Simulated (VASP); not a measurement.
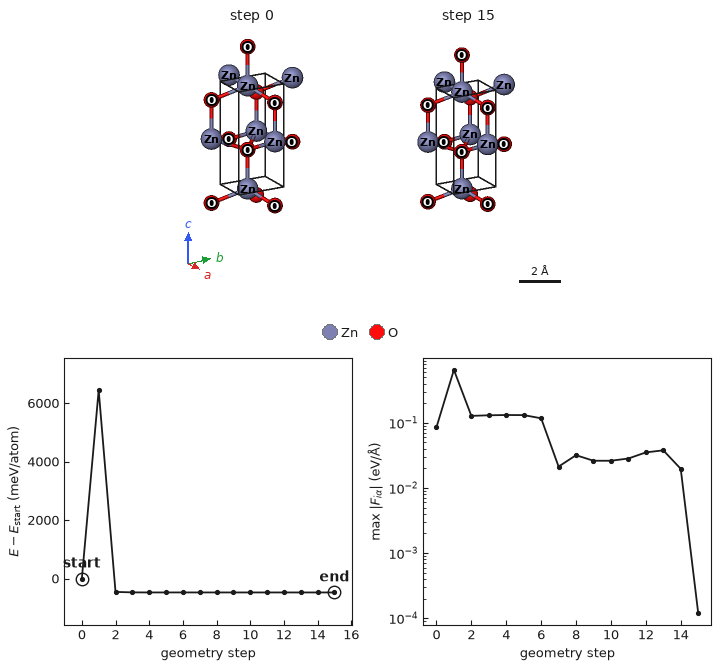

First and last geometry of a relaxation of a crystal of ZnO (set up in P6_3mc), with the history of the run. A ball-and-stick model of the cell of the calculation, seen slightly off an axis.

The run lets cell and atoms move.

Theory: Kohn-Sham DFT of a periodic cell, PBE, VASP PAW PBE potentials, recommended (VASP).

Input file:
```
SYSTEM = ZnO
  ALGO = Normal
  EDIFF = 1E-7
  EDIFFG = -0.002
  ENCUT = 250
  GGA = PE
  IBRION = 2
  ISIF = 3
  ISMEAR = 0
  KPAR = 4
  LASPH = .TRUE.
  LCHARG = .FALSE.
  LREAL = .FALSE.
  LWAVE = .FALSE.
  NELM = 60
  NSW = 80
  PREC = Accurate
  SIGMA = 0.02
```

Run as
```bash
cat potpaw_PBE.64/Zn/POTCAR potpaw_PBE.64/O/POTCAR > POTCAR
mpirun -np 4 vasp_std > vasp.out
```

Q: Read the history and describe the run.

A: It converged. Over 15 geometry steps the energy falls by 475 meV per atom. The largest force component goes from 0.086 to 0.00012 eV/Å. The pressure goes from −67.62 to −0.02 GPa. The largest moves relative to the cell, 0.008 Å, are those of Zn and O atoms. By element the largest moves are O 0.008 Å, Zn 0.008 Å. The drawn cell changes as follows: a = b 3.249 → 3.053 Å (−6.0 %), c 5.206 → 4.879 Å (−6.3 %); the volume changes by −17.3 %. Some distances before and after: O–Zn 1.979 → 1.854 Å. The space group stays P6_3mc (No. 186). At step 1 the optimiser overshot: the energy rose above the start, and later steps came back. The volume changes by over a tenth within one run on a fixed set of plane waves, so the end point should be relaxed again from the new cell.

```json
{"step": "0", "E − E(0), meV/atom": "0.00", "largest force component, eV/Å": "0.0856", "pressure, GPa": "-67.62", "volume, Å³/atom": "11.900"}
{"step": "1", "E − E(0), meV/atom": "6445.05", "largest force component, eV/Å": "0.6507", "pressure, GPa": "776.43", "volume, Å³/atom": "5.177"}
{"step": "2", "E − E(0), meV/atom": "-456.72", "largest force component, eV/Å": "0.1280", "pressure, GPa": "-15.41", "volume, Å³/atom": "10.216"}
{"step": "3", "E − E(0), meV/atom": "-472.30", "largest force component, eV/Å": "0.1307", "pressure, GPa": "-5.92", "volume, Å³/atom": "9.983"}
{"step": "4", "E − E(0), meV/atom": "-474.88", "largest force component, eV/Å": "0.1319", "pressure, GPa": "0.04", "volume, Å³/atom": "9.847"}
{"step": "5", "E − E(0), meV/atom": "-474.66", "largest force component, eV/Å": "0.1316", "pressure, GPa": "-1.72", "volume, Å³/atom": "9.885"}
{"step": "6", "E − E(0), meV/atom": "-474.50", "largest force component, eV/Å": "0.1175", "pressure, GPa": "-1.57", "volume, Å³/atom": "9.882"}
{"step": "7", "E − E(0), meV/atom": "-474.90", "largest force component, eV/Å": "0.0213", "pressure, GPa": "-1.65", "volume, Å³/atom": "9.884"}
{"step": "8", "E − E(0), meV/atom": "-474.86", "largest force component, eV/Å": "0.0319", "pressure, GPa": "2.03", "volume, Å³/atom": "9.801"}
{"step": "9", "E − E(0), meV/atom": "-475.12", "largest force component, eV/Å": "0.0262", "pressure, GPa": "0.12", "volume, Å³/atom": "9.844"}
{"step": "10", "E − E(0), meV/atom": "-475.12", "largest force component, eV/Å": "0.0262", "pressure, GPa": "0.05", "volume, Å³/atom": "9.844"}
{"step": "11", "E − E(0), meV/atom": "-475.15", "largest force component, eV/Å": "0.0283", "pressure, GPa": "0.05", "volume, Å³/atom": "9.845"}
{"step": "12", "E − E(0), meV/atom": "-475.21", "largest force component, eV/Å": "0.0352", "pressure, GPa": "-0.03", "volume, Å³/atom": "9.847"}
{"step": "13", "E − E(0), meV/atom": "-475.22", "largest force component, eV/Å": "0.0379", "pressure, GPa": "-0.05", "volume, Å³/atom": "9.847"}
{"step": "14", "E − E(0), meV/atom": "-475.24", "largest force component, eV/Å": "0.0197", "pressure, GPa": "-0.04", "volume, Å³/atom": "9.847"}
{"step": "15", "E − E(0), meV/atom": "-475.25", "largest force component, eV/Å": "0.0001", "pressure, GPa": "-0.02", "volume, Å³/atom": "9.846"}
```

Run time: the PBE cell relaxation behind this (4 atoms in its input) took 88 s (wall time) on 4 MPI ranks of Intel Xeon Platinum 8259CL (Skylake/Cascade Lake). The host was shared, so the time is rough.

A closer look at the VASP input:

A setting needs another look in the VASP run above. ENCUT = 250 eV lies below the default cutoff (ENMAX) of the O potential. An incomplete basis shows most in the stress, where it acts as a false pressure (Pulay stress), and so also in a relaxed cell. The usual choice for stresses is about 1.3 times the largest ENMAX.

So the calculation was run again with this line in the INCAR, and nothing else changed:

```
ENCUT = 520
```

|  | first run | second run |
| --- | --- | --- |
| relaxed volume per atom (Å³) | 9.85 | 12.41 |
| relaxed length of the first cell vector (Å) | 3.053 | 3.287 |
| relaxed length of the third cell vector (Å) | 4.879 | 5.304 |
| gap on the k mesh (eV) | 0.80 | 0.72 |

With the change the relaxed volume per atom grows by 2.56 Å³ (26 %) and the gap falls by 0.08 eV. As far as this setting goes, the second run's values are the better ones. The other settings and the input cell are as before, and weren't tested. The table's cell vectors are those of the input file, which needn't be the axes named or drawn above.

Both runs used VASP 6.6.1, the later one in a build with local bug fixes that don't change this comparison. The second took 8.1 min on one core of an Intel Xeon Platinum 8375C, on a shared host.
